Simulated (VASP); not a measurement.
# Ag in VASP: further runs, part 2 of 2

VASP 6.6.1. Earlier steps stand in the parts before.

### Step 3. Electrostatic potential, PBE

File INCAR:

```
SYSTEM = Ag
ALGO = Fast
EDIFF = 1E-6
ENCUT = 230
GGA = PE
ISIF = 2
ISMEAR = 1
LASPH = .True.
LCHARG = .True.
LREAL = .False.
LVHAR = .True.
LWAVE = .False.
NELM = 60
PREC = Accurate
SIGMA = 0.1
```

File KPOINTS:

```
k-points
0
Gamma
  18 18 18
  0 0 0
```

File POSCAR:

```
Ag                                      
1.0
   -0.0000000000      2.0119478365      2.0119478365
    2.0119478365      0.0000000000      2.0119478365
    2.0119478365      2.0119478365      0.0000000000
  Ag            
     1
Direct
     0.0000000000000000    1.0000000000000000    0.0000000000000000
```

Potentials or basis: VASP PAW PBE potentials, recommended.

Launch:

```
cat potpaw_PBE.64/Ag/POTCAR > POTCAR
mpirun -np 1 vasp_std > vasp.out
```

OUTCAR:

```text
SYSTEM = Ag
   EDIFF = 1E-6
   ENCUT = 230
   GGA = PE
   ISIF = 2
   ISMEAR = 1
   LASPH = .True.
   LREAL = .False.
   NELM = 60
   PREC = Accurate

 ion  position               nearest neighbor table
   1  0.000  0.000  0.000-

  LATTYP: Found a face centered cubic cell.
 ALAT       =     4.0238956730

  Lattice vectors:

 A1 = (   0.0000000000,   2.0119478365,   2.0119478365)
 A2 = (   2.0119478365,   0.0000000000,   2.0119478365)
 A3 = (   2.0119478365,   2.0119478365,   0.0000000000)

Analysis of symmetry for initial positions (statically):
=====================================================================
 Subroutine PRICEL returns:
 Original cell was already a primitive cell.

 Routine SETGRP: Setting up the symmetry group for a
 face centered cubic supercell.

 Subroutine GETGRP returns: Found 48 space group operations
 (whereof 48 operations were pure point group operations)
 out of a pool of 48 trial point group operations.

The static configuration has the point symmetry O_h .

Analysis of symmetry for dynamics (positions and initial velocities):
=====================================================================
 Subroutine PRICEL returns:
 Original cell was already a primitive cell.

 Routine SETGRP: Setting up the symmetry group for a
 face centered cubic supercell.

 Subroutine GETGRP returns: Found 48 space group operations
 (whereof 48 operations were pure point group operations)
 out of a pool of 48 trial point group operations.

The dynamic configuration has the point symmetry O_h .

 Subroutine INISYM returns: Found 48 space group operations
 (whereof 48 operations are pure point group operations),
 and found     1 'primitive' translations
[... 116 lines left out ...]
  Thomas-Fermi vector in A             =   2.555505
   LORBIT       =      0    0 simple, 1 ext, 2 COOP (PROOUT), +10 PAW based schemes
   GGA     = PE    functional components
   LHFCALC =     F    Hartree Fock is set to
   AEXX    =    0.0000 exact exchange contribution
   IVDW    =     0    specifies the selected vdW correction
   LEPSILON=     F    determine dielectric tensor
   LRPA    =     F    only Hartree local field effects (RPA)
 non-spin polarized calculation
 RMM-DIIS sequential band-by-band and
 Methfessel and Paxton  Order N= 1 SIGMA  =   0.10
  energy-cutoff  :      230.00
  volume of cell :       16.29
 maximum number of plane-waves:       138
   NGX =  7   NGY =  7   NGZ =  7

 number of electron      10.9999981 magnetization

 Free energy of the ion-electron system (eV)
  ---------------------------------------------------
  [two terms that belong to the potentials are left out]
  Ewald energy   TEWEN  =      -992.63826064
  -Hartree energ DENC   =      -182.18490242
  -exchange      EXHF   =         0.00000000
  -V(xc)+E(xc)   XCENC  =       -10.75729101
  PAW double counting   =      1136.71532759    -1093.43607657
  entropy T*S    EENTRO =        -0.00022565
[... 1 line left out ...]
  Solvation  Ediel_sol  =         0.00000000
  ext. energy  EPLUGINS =         0.00000000
  ---------------------------------------------------
  free energy    TOTEN  =        -2.63280451 eV

  energy without entropy =       -2.63257886  energy(sigma->0) =       -2.63272929

 E-fermi :   9.0474     XC(G=0): -12.4775

 val. band max:        9.0173816290   @ k =   0.5000   0.2778   0.1111
 cond. band min:       9.2225527893   @ k =   0.5000   0.3333   0.1111
[... 1 line left out ...]
 Fermi energy:         9.0473502878

[... 288 lines left out ...]
 [... further k-points ...]

------------------------ aborting loop because EDIFF is reached ----------------------------------------

  FORCE on cell =-STRESS in cart. coord.  units (eV):
  Direction    XX          YY          ZZ          XY          YZ          ZX
  --------------------------------------------------------------------------------------
  [the row that belongs to the potentials is left out]
  Ewald    -330.87943  -330.87943  -330.87943    -0.00000     0.00000    -0.00000
  Hartree    60.72937    60.72937    60.72937     0.00000     0.00000     0.00000
  E(xc)     -58.33473   -58.33473   -58.33473    -0.00000    -0.00000    -0.00000
  Local      54.51103    54.51103    54.51103     0.00008     0.00008     0.00008
  n-local    -8.11635    -6.11248    -9.41549     1.88099    -1.83912     1.37820
  augment    91.98836    91.98836    91.98836    -0.00008    -0.00008    -0.00008
  Kinetic   136.87708   136.85739   138.35918     0.03290     1.21042    -1.30267
  Fock        0.00000     0.00000     0.00000     0.00000     0.00000     0.00000
  -------------------------------------------------------------------------------------
  Total       -0.2826197     -0.2826197     -0.2826197     -0.0000000      0.0000000     -0.0000000
  in kB      -27.7992344    -27.7992344    -27.7992344     -0.0000000      0.0000000     -0.0000000
  external PRESSURE =     -27.7992344 kB  Pullay stress =       0.0000000 kB

 VOLUME and BASIS-vectors are now :
 -----------------------------------------------------------------------------
  energy-cutoff  :      230.00
  volume of cell :       16.29
      direct lattice vectors                 reciprocal lattice vectors
     0.000000000  2.011947837  2.011947837    -0.248515389  0.248515389  0.248515389
     2.011947837  0.000000000  2.011947837     0.248515389 -0.248515389  0.248515389
     2.011947837  2.011947837  0.000000000     0.248515389  0.248515389 -0.248515389

 POSITION                                       TOTAL-FORCE (eV/Angst)
 -----------------------------------------------------------------------------------
      0.00000      0.00000      0.00000        -0.000000      0.000000     -0.000000
 -----------------------------------------------------------------------------------
    total drift:                               -0.000000     -0.000000     -0.000000

  FREE ENERGIE OF THE ION-ELECTRON SYSTEM (eV)
  ---------------------------------------------------
  free  energy   TOTEN  =        -2.6328045089 eV

  energy  without entropy=       -2.6325788598  energy(sigma->0) =       -2.63272929
```

stdout:

```text
POSCAR found type information on POSCAR Ag
 POSCAR found :  1 types and       1 ions
 scaLAPACK will be used
 LDA part: xc-table for (Slater+PW92), standard interpolation
 POSCAR, INCAR and KPOINTS ok, starting setup
 FFT: planning ... GRIDC
 FFT: planning ... GRID_SOFT
 FFT: planning ... GRID
 WAVECAR not read
 entering main loop
```

Wall time 4.6 s (1 thread of Intel Xeon Platinum 8375C at 2.90GHz (Ice Lake), shared host); peak memory 0.11 GiB.

What came out:

```yaml
Free_energy: -2.6328 eV
Pressure: -2.8 GPa
```

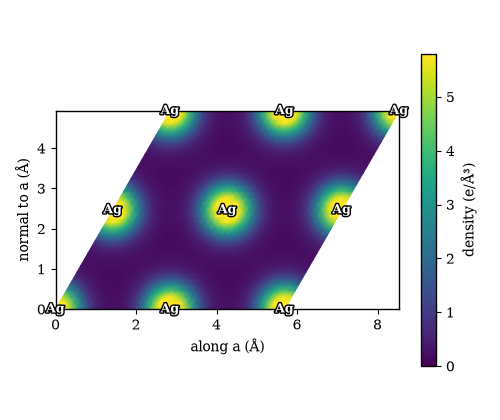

Electron density as the program wrote it (valence pseudo-density with compensation charges) in the ac plane at y = 0.000 (fractional), which holds Ag.

A closer look at the VASP input:

A setting needs another look in the VASP run above. ENCUT = 230 eV lies below the default cutoff (ENMAX) of the Ag potential. An incomplete basis shows most in the stress, where it acts as a false pressure (Pulay stress), and so also in a relaxed cell. The usual choice for stresses is about 1.3 times the largest ENMAX.

The run was repeated with this line in the INCAR, and nothing else changed:

```
ENCUT = 330
```

|  | first run | second run |
| --- | --- | --- |
| pressure (GPa) | -2.78 | 9.92 |

With the change the pressure rises by 12.70 GPa. As far as this setting goes, the second run's values are the better ones. The other settings and the input cell are as before, and weren't tested.

Both runs used VASP 6.6.1, the later one in a build with local bug fixes that don't change this comparison. The second took 6.1 s on one core of an Intel Xeon 6975P-C, on a shared host.
